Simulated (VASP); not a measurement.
# Core levels calculation of TiN (part 1 of 4)

The run: core levels calculation of TiN (Fm-3m, 16 atoms in the cell). Method and program: Kohn-Sham DFT of a periodic cell, PBEsol, VASP PAW PBE potentials, recommended, spin-polarised (VASP 6.6.1).

The structure derives from an entry of the Crystallography Open Database.

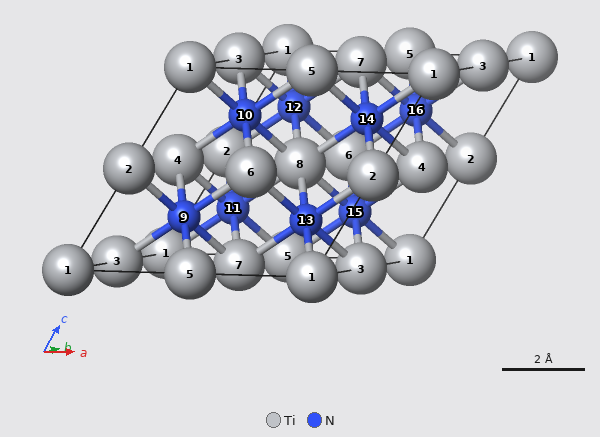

The structure as given in the input (ball-and-stick view of the cell of the calculation, seen at an oblique angle; atoms are numbered from 1 in the order of the input).

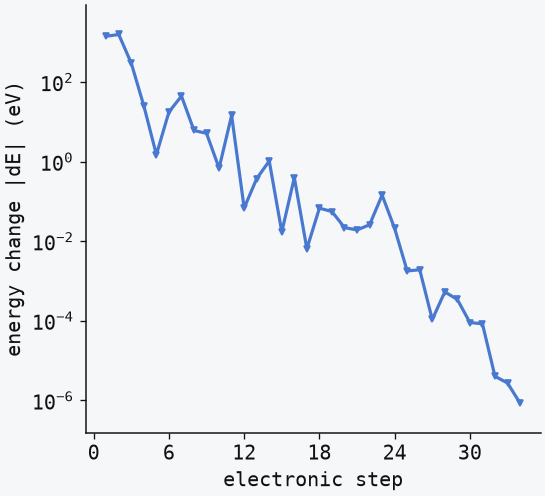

Convergence of the self-consistent field: energy change |dE| against the electronic step. It takes 34 electronic steps. The density is held fixed in the first few steps, and dE rises again when its update begins.

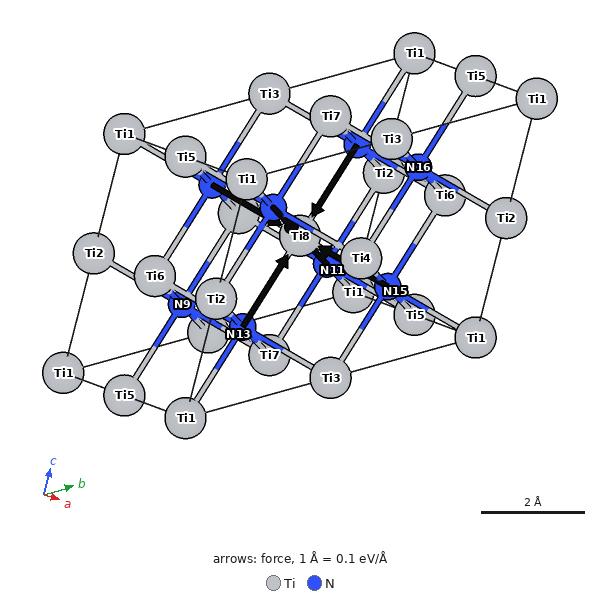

Forces on the atoms as black arrows (ball-and-stick view of the cell of the calculation, seen slightly off an axis; atoms are numbered from 1 in the order of the input). The largest act on N10, N11, N12, N13, N14, N15 (0.17 eV/Å). The geometry is not a stationary point of this energy.

The input and output of the run follow.

## INCAR
```
ALGO = Normal
CLL = 1
CLN = 2
CLNT = 1
CLZ = 1
EDIFF = 1E-6
ENCUT = 300
GGA = PS
ICORELEVEL = 2
ISIF = 2
ISMEAR = 1
ISPIN = 2
KPAR = 4
LASPH = T
LCHARG = F
LMAXMIX = 4
LORBIT = 11
LREAL = F
LWAVE = F
MAGMOM = 1 1 1 1 1 1 1 1 0 0 0 0 0 0 0 0
NELECT = 137.0
NELM = 120
PREC = Accurate
SIGMA = 0.1
```

## KPOINTS
```
k-points
0
Gamma
  6 6 6
```

## POSCAR
```
TiN
1.0
    0.0000000000      4.2380000000      4.2380000000
    4.2380000000      0.0000000000      4.2380000000
    4.2380000000      4.2380000000      0.0000000000
Ti Ti N
1 7 8
Direct
    0.0000000000      0.0000000000      0.0000000000
    0.0000000000      0.0000000000      0.5000000000
    0.0000000000      0.5000000000      0.0000000000
    1.0000000000      0.5000000000      0.5000000000
    0.5000000000      0.0000000000      0.0000000000
    0.5000000000      1.0000000000      0.5000000000
    0.5000000000      0.5000000000      0.0000000000
    0.5000000000      0.5000000000      0.5000000000
    0.2500000000      0.2500000000      0.2500000000
    0.2500000000      0.2500000000      0.7500000000
    0.2500000000      0.7500000000      0.2500000000
    0.2500000000      0.7500000000      0.7500000000
    0.7500000000      0.2500000000      0.2500000000
    0.7500000000      0.2500000000      0.7500000000
    0.7500000000      0.7500000000      0.2500000000
    0.7500000000      0.7500000000      0.7500000000
```

Launch command:
```bash
cat potpaw_PBE.64/Ti_sv/POTCAR potpaw_PBE.64/Ti_sv/POTCAR potpaw_PBE.64/N/POTCAR > POTCAR
mpirun -np 4 vasp_std > vasp.out
```

## OSZICAR
```
N       E                     dE             d eps       ncg     rms          rms(c)
DAV:   1     0.140789166114E+04    0.14079E+04   -0.45539E+04  5512   0.145E+03
DAV:   2    -0.152982453668E+03   -0.15609E+04   -0.14949E+04  5504   0.509E+02
DAV:   3    -0.448765261316E+03   -0.29578E+03   -0.28808E+03  7384   0.201E+02
DAV:   4    -0.473872712039E+03   -0.25107E+02   -0.25012E+02  7608   0.593E+01
DAV:   5    -0.475365198072E+03   -0.14925E+01   -0.14918E+01  8552   0.124E+01    0.737E+01
DAV:   6    -0.492972838614E+03   -0.17608E+02   -0.20333E+03  7846   0.164E+02    0.537E+01
DAV:   7    -0.448751752716E+03    0.44221E+02   -0.31285E+02  7548   0.107E+02    0.314E+01
DAV:   8    -0.442702201345E+03    0.60496E+01   -0.33257E+01  6984   0.195E+01    0.297E+01
DAV:   9    -0.437592158277E+03    0.51100E+01   -0.33523E+00  8290   0.633E+00    0.268E+01
DAV:  10    -0.436907372327E+03    0.68479E+00   -0.29607E+02  8104   0.427E+01    0.422E+01
DAV:  11    -0.422397430841E+03    0.14510E+02   -0.95904E+01  7360   0.482E+01    0.164E+01
DAV:  12    -0.422465502641E+03   -0.68072E-01   -0.21735E+01  7536   0.169E+01    0.122E+01
DAV:  13    -0.422839471896E+03   -0.37397E+00   -0.16362E+00  7388   0.559E+00    0.118E+01
DAV:  14    -0.421805744311E+03    0.10337E+01   -0.92375E-01  7520   0.427E+00    0.821E+00
DAV:  15    -0.421822783161E+03   -0.17039E-01   -0.84094E-02  7352   0.116E+00    0.773E+00
DAV:  16    -0.421428359329E+03    0.39442E+00   -0.14610E+00  7338   0.383E+00    0.353E+00
DAV:  17    -0.421434815329E+03   -0.64560E-02   -0.50497E-02  7656   0.621E-01    0.344E+00
DAV:  18    -0.421502433572E+03   -0.67618E-01   -0.13060E-01  7560   0.872E-01    0.494E+00
DAV:  19    -0.421557870220E+03   -0.55437E-01   -0.42623E-02  7744   0.535E-01    0.556E+00
DAV:  20    -0.421535918490E+03    0.21952E-01   -0.23793E-02  7338   0.501E-01    0.479E+00
DAV:  21    -0.421555074493E+03   -0.19156E-01   -0.65435E-03  7408   0.228E-01    0.513E+00
DAV:  22    -0.421580911032E+03   -0.25837E-01   -0.34774E-02  7560   0.715E-01    0.543E+00
DAV:  23    -0.421436940097E+03    0.14397E+00   -0.26583E-01  7456   0.122E+00    0.216E+00
DAV:  24    -0.421416085055E+03    0.20855E-01   -0.79653E-02  8068   0.636E-01    0.100E+00
DAV:  25    -0.421417867340E+03   -0.17823E-02   -0.46719E-03  6800   0.253E-01    0.982E-01
DAV:  26    -0.421415952773E+03    0.19146E-02   -0.33614E-03  7516   0.149E-01    0.772E-01
DAV:  27    -0.421415845179E+03    0.10759E-03   -0.83013E-03  7312   0.234E-01    0.659E-01
DAV:  28    -0.421415313469E+03    0.53171E-03   -0.66229E-04  6752   0.943E-02    0.489E-01
DAV:  29    -0.421414970786E+03    0.34268E-03   -0.60192E-04  7168   0.973E-02    0.258E-01
DAV:  30    -0.421414880493E+03    0.90293E-04   -0.18311E-04  7968   0.485E-02    0.145E-01
DAV:  31    -0.421414796678E+03    0.83815E-04   -0.38780E-04  7688   0.525E-02    0.490E-02
DAV:  32    -0.421414800698E+03   -0.40202E-05   -0.37293E-05  6920   0.234E-02    0.393E-02
DAV:  33    -0.421414797970E+03    0.27281E-05   -0.78694E-06  5864   0.956E-03    0.219E-02
DAV:  34    -0.421414797121E+03    0.84967E-06   -0.77391E-07  4216   0.358E-03
   1 F= -.42141480E+03 E0= -.42141325E+03  d E =-.464060E-02  mag=    -0.0000
```

## Parts of OUTCAR
```
EDIFF = 1E-6
   ENCUT = 300
   GGA = PS
   ISIF = 2
   ISMEAR = 1
   ISPIN = 2
   LASPH = T
   LORBIT = 11
   LREAL = F
   NELECT = 137.0
   NELM = 120
   PREC = Accurate

 ion  position               nearest neighbor table
   1  0.000  0.000  0.000-  10 2.12  11 2.12  12 2.12  13 2.12  14 2.12  15 2.12
   2  0.000  0.000  0.500-   9 2.12  11 2.12  12 2.12  13 2.12  14 2.12  16 2.12
   3  0.000  0.500  0.000-   9 2.12  10 2.12  12 2.12  13 2.12  15 2.12  16 2.12
   4  0.000  0.500  0.500-   9 2.12  10 2.12  11 2.12  14 2.12  15 2.12  16 2.12
   5  0.500  0.000  0.000-   9 2.12  10 2.12  11 2.12  14 2.12  15 2.12  16 2.12
   6  0.500  0.000  0.500-   9 2.12  10 2.12  12 2.12  13 2.12  15 2.12  16 2.12
   7  0.500  0.500  0.000-   9 2.12  11 2.12  12 2.12  13 2.12  14 2.12  16 2.12
   8  0.500  0.500  0.500-  10 2.12  11 2.12  12 2.12  13 2.12  14 2.12  15 2.12
   9  0.250  0.250  0.250-   2 2.12   3 2.12   4 2.12   5 2.12   6 2.12   7 2.12
  10  0.250  0.250  0.750-   1 2.12   3 2.12   4 2.12   5 2.12   6 2.12   8 2.12
  11  0.250  0.750  0.250-   1 2.12   2 2.12   4 2.12   5 2.12   7 2.12   8 2.12
  12  0.250  0.750  0.750-   1 2.12   2 2.12   3 2.12   6 2.12   7 2.12   8 2.12
  13  0.750  0.250  0.250-   1 2.12   2 2.12   3 2.12   6 2.12   7 2.12   8 2.12
  14  0.750  0.250  0.750-   1 2.12   2 2.12   4 2.12   5 2.12   7 2.12   8 2.12
  15  0.750  0.750  0.250-   1 2.12   3 2.12   4 2.12   5 2.12   6 2.12   8 2.12
  16  0.750  0.750  0.750-   2 2.12   3 2.12   4 2.12   5 2.12   6 2.12   7 2.12

  LATTYP: Found a face centered cubic cell.
 ALAT       =     8.4760000000

  Lattice vectors:

 A1 = (   0.0000000000,   4.2380000000,   4.2380000000)
 A2 = (   4.2380000000,   0.0000000000,   4.2380000000)
 A3 = (   4.2380000000,   4.2380000000,   0.0000000000)

Analysis of symmetry for initial positions (statically):
=====================================================================
 Subroutine PRICEL returns:
 Original cell was already a primitive cell.

 Routine SETGRP: Setting up the symmetry group for a
 face centered cubic supercell.

 Subroutine GETGRP returns: Found 48 space group operations
 (whereof 48 operations were pure point group operations)
 out of a pool of 48 trial point group operations.

The static configuration has the point symmetry O_h .

Analysis of symmetry for dynamics (positions and initial velocities):
=====================================================================
 Subroutine PRICEL returns:
 Original cell was already a primitive cell.

 Routine SETGRP: Setting up the symmetry group for a
 face centered cubic supercell.

 Subroutine GETGRP returns: Found 48 space group operations
 (whereof 48 operations were pure point group operations)
 out of a pool of 48 trial point group operations.

The dynamic configuration has the point symmetry O_h .

Analysis of structural, dynamic, and magnetic symmetry:
=====================================================================
 Subroutine PRICEL returns:
 Original cell was already a primitive cell.

 Routine SETGRP: Setting up the symmetry group for a
 face centered cubic supercell.

 Subroutine GETGRP returns: Found 48 space group operations
 (whereof 48 operations were pure point group operations)
 out of a pool of 48 trial point group operations.

The overall configuration has the point symmetry O_h .

 Subroutine INISYM returns: Found 48 space group operations
 (whereof 48 operations are pure point group operations),
 and found     1 'primitive' translations

----------------------------------------------------------------------------------------

                                     Primitive cell

  volume of cell :     152.2344

  direct lattice vectors                    reciprocal lattice vectors
     0.000000000  4.238000000  4.238000000    -0.117980179  0.117980179  0.117980179
     4.238000000  0.000000000  4.238000000     0.117980179 -0.117980179  0.117980179
     4.238000000  4.238000000  0.000000000     0.117980179  0.117980179 -0.117980179

  length of vectors
     5.993437077  5.993437077  5.993437077     0.204347665  0.204347665  0.204347665

  position of ions in fractional coordinates (direct lattice)
     0.000000000  0.000000000  0.000000000
     0.000000000  0.000000000  0.500000000
     0.000000000  0.500000000  0.000000000
     0.000000000  0.500000000  0.500000000
     0.500000000  0.000000000  0.000000000
     0.500000000  0.000000000  0.500000000
     0.500000000  0.500000000  0.000000000
     0.500000000  0.500000000  0.500000000
     0.250000000  0.250000000  0.250000000
     0.250000000  0.250000000  0.750000000
     0.250000000  0.750000000  0.250000000
     0.250000000  0.750000000  0.750000000
     0.750000000  0.250000000  0.250000000
     0.750000000  0.250000000  0.750000000
     0.750000000  0.750000000  0.250000000
     0.750000000  0.750000000  0.750000000

  ion indices of the primitive-cell ions
   primitive index   ion index
                 1           1
                 2           2
                 3           3
                 4           4
                 5           5
                 6           6
                 7           7
                 8           8
                 9           9
                10          10
                11          11
                12          12
                13          13
                14          14
                15          15
                16          16

----------------------------------------------------------------------------------------

 KPOINTS: k-points

Automatic generation of k-mesh.
 Grid dimensions read from file:
 generate k-points for:    6    6    6

 Generating k-lattice:

  Cartesian coordinates                     Fractional coordinates (reciprocal lattice)
    -0.019663363  0.019663363  0.019663363     0.166666667  0.000000000  0.000000000
     0.019663363 -0.019663363  0.019663363     0.000000000  0.166666667  0.000000000
     0.019663363  0.019663363 -0.019663363     0.000000000  0.000000000  0.166666667

  Length of vectors
     0.034057944  0.034057944  0.034057944

  Shift w.r.t. Gamma in fractional coordinates (k-lattice)
     0.000000000  0.000000000  0.000000000

 Subroutine IBZKPT returns following result:
 ===========================================

 Found     16 irreducible k-points:

 Following reciprocal coordinates:
            Coordinates               Weight
  0.000000  0.000000  0.000000      1.000000
  0.166667  0.000000  0.000000      8.000000
  0.333333  0.000000  0.000000      8.000000
  0.500000  0.000000  0.000000      4.000000
  0.166667  0.166667  0.000000      6.000000
  0.333333  0.166667  0.000000     24.000000
  0.500000  0.166667  0.000000     24.000000
 -0.333333  0.166667  0.000000     24.000000
 -0.166667  0.166667  0.000000     12.000000
  0.333333  0.333333  0.000000      6.000000
  0.500000  0.333333  0.000000     24.000000
 -0.333333  0.333333  0.000000     12.000000
  0.500000  0.500000  0.000000      3.000000
  0.500000  0.333333  0.166667     24.000000
 -0.333333  0.333333  0.166667     24.000000
 -0.333333  0.500000  0.166667     12.000000
   k-points           NKPTS =     16   k-points in BZ     NKDIM =     16   number of bands    NBANDS=     86
   number of dos      NEDOS =    301   number of ions     NIONS =     16
   total plane-waves  NPLWV =  46656
   dimension x,y,z NGX =    36 NGY =   36 NGZ =   36
   dimension x,y,z NGXF=    72 NGYF=   72 NGZF=   72
   ions per type =               1   7   8
   NGX,Y,Z   is equivalent  to a cutoff of   9.99,  9.99,  9.99 a.u.
   NGXF,Y,Z  is equivalent  to a cutoff of  19.97, 19.97, 19.97 a.u.
 SYSTEM =  unknown system
   PREC   = accura    normal or accurate (medium, high low for compatibility)
   ISTART =      0    job   : 0-new  1-cont  2-samecut
   ICHARG =      2    charge: 1-file 2-atom 10-const
   ISPIN  =      2    spin polarized calculation?
   LNONCOLLINEAR =      F non collinear calculations
   LSORBIT =      F    spin-orbit coupling
   LASPH  =      T    aspherical Exc in radial PAW
   ENCUT  =  300.0 eV  22.05 Ry    4.70 a.u.   8.46  8.46  8.46*2*pi/ulx,y,z
   NELM   =    120;   NELMIN=  2; NELMDL= -5     # of ELM steps
   EDIFF  = 0.1E-05   stopping-criterion for ELM
   LREAL  =      F    real-space projection
   EDIFFG = 0.1E-04   stopping-criterion for IOM
   NSW    =      0    number of steps for IOM
   IBRION =     -1    ionic relax: 0-MD 1-quasi-New 2-CG
   NFREE  =      0    steps in history (QN), initial steepest desc. (CG)
   ISIF   =      2    stress and relaxation
   ISYM   =      2    0-nonsym 1-usesym 2-fastsym
   POTIM  = 0.5000    time-step for ionic-motion
   TEBEG  =    0.0;   TEEND  =   0.0 temperature during run
   PSTRESS=    0.0 pullay stress
   NELECT =     137.0000    total number of electrons
   NUPDOWN=      -1.0000    fix difference up-down
   EMIN   =  10.00;   EMAX   =-10.00  energy-range for DOS
   EFERMI =   0.00;   METHOD = LEGACY
   ISMEAR =     1;   SIGMA  =   0.10  broadening in eV -4-tet -1-fermi 0-gaus
   EFERMI_NEDOS =   21; number of points for ismear=-14 and -15
   IALGO  =     38    algorithm
   IMIX   =      4    mixing-type and parameters
     AMIX     =   0.40;   BMIX     =  1.00
     AMIX_MAG =   1.60;   BMIX_MAG =  1.00
  volume/ion in A,a.u.               =       9.51        64.21
  Fermi-wavevector in a.u.,A,eV,Ry     =   1.580559  2.986824 33.989626  2.498167
  Thomas-Fermi vector in A             =   2.680768
   LORBIT       =     11    0 simple, 1 ext, 2 COOP (PROOUT), +10 PAW based schemes
   GGA     = PS    functional components
   LHFCALC =     F    Hartree Fock is set to
   AEXX    =    0.0000 exact exchange contribution
   IVDW    =     0    specifies the selected vdW correction
   LEPSILON=     F    determine dielectric tensor
   LRPA    =     F    only Hartree local field effects (RPA)
 spin polarized calculation
 Methfessel and Paxton  Order N= 1 SIGMA  =   0.10
  energy-cutoff  :      300.00
  volume of cell :      152.23
 maximum number of plane-waves:      1820
 NGX is ok and might be reduce to    36
   NGX = 17   NGY = 17   NGZ = 17

 number of electron     137.0000118 magnetization      -0.0006119

 number of electron     137.0000118 magnetization       0.0000084

 Free energy of the ion-electron system (eV)
  ---------------------------------------------------
  ext. energy  EPLUGINS =         0.00000000
  ---------------------------------------------------
  free energy    TOTEN  =      -421.41479712 eV

  energy without entropy =     -421.41015652  energy(sigma->0) =     -421.41325025

 the core state eigenenergies are
   1-  1s  -4926.3426  2s   -558.0147  2p   -470.5051
   2-  1s  -4852.6558  2s   -521.3208  2p   -428.6071
   3-  1s  -4852.6558  2s   -521.3208  2p   -428.6071
   4-  1s  -4852.6558  2s   -521.3208  2p   -428.6071
   5-  1s  -4852.6558  2s   -521.3208  2p   -428.6071
   6-  1s  -4852.6558  2s   -521.3208  2p   -428.6071
   7-  1s  -4852.6558  2s   -521.3208  2p   -428.6071
   8-  1s  -4852.7728  2s   -521.4388  2p   -428.7252
   9-  1s   -366.9712
  10-  1s   -366.9779
  11-  1s   -366.9779
  12-  1s   -366.9779
  13-  1s   -366.9779
  14-  1s   -366.9779
  15-  1s   -366.9779
  16-  1s   -366.9712

 E-fermi :  11.2042     XC(G=0): -13.2456

 val. band max:       11.1981115614   @ k =  -0.3333   0.3333   0.0000
 cond. band min:      11.2174761297   @ k =   0.5000   0.3333   0.1667
 fundamental gap:      0.0193645684
 Fermi energy:        11.2041909712

 spin component 1
```

(Continued in part 2 of 4.)

Run time: the VASP run behind this (16 atoms in its input) took 2.2 min of wall time on 4 MPI ranks of Intel Xeon Platinum 8488C (Sapphire Rapids). The host was shared, so the time is rough.

A closer look at the VASP input:

There is a fault in the input of the VASP run above. ENCUT = 300 eV lies below the default cutoff (ENMAX) of the N potential. An incomplete basis shows most in the stress, where it acts as a false pressure (Pulay stress), and so also in a relaxed cell. The usual choice for stresses is about 1.3 times the largest ENMAX.

The run was repeated with this line in the INCAR, and nothing else changed:

```
ENCUT = 520
```

|  | first run | second run |
| --- | --- | --- |
| pressure (GPa) | -32.79 | -8.51 |
| size of the cell's net moment (μB) | 0.00 | 0.82 |
| largest force on an atom (eV/Å) | 0.170 | 0.244 |

With the change the pressure rises by 24.28 GPa and the net moment rises by 0.82 μB. The two runs also end with different moments, so these changes may include one of magnetic state.

Both runs used VASP 6.6.1, the later one in a build with local bug fixes that don't change this comparison. The second took 36 min on one core of an Intel Xeon Platinum 8259CL, on a shared host.
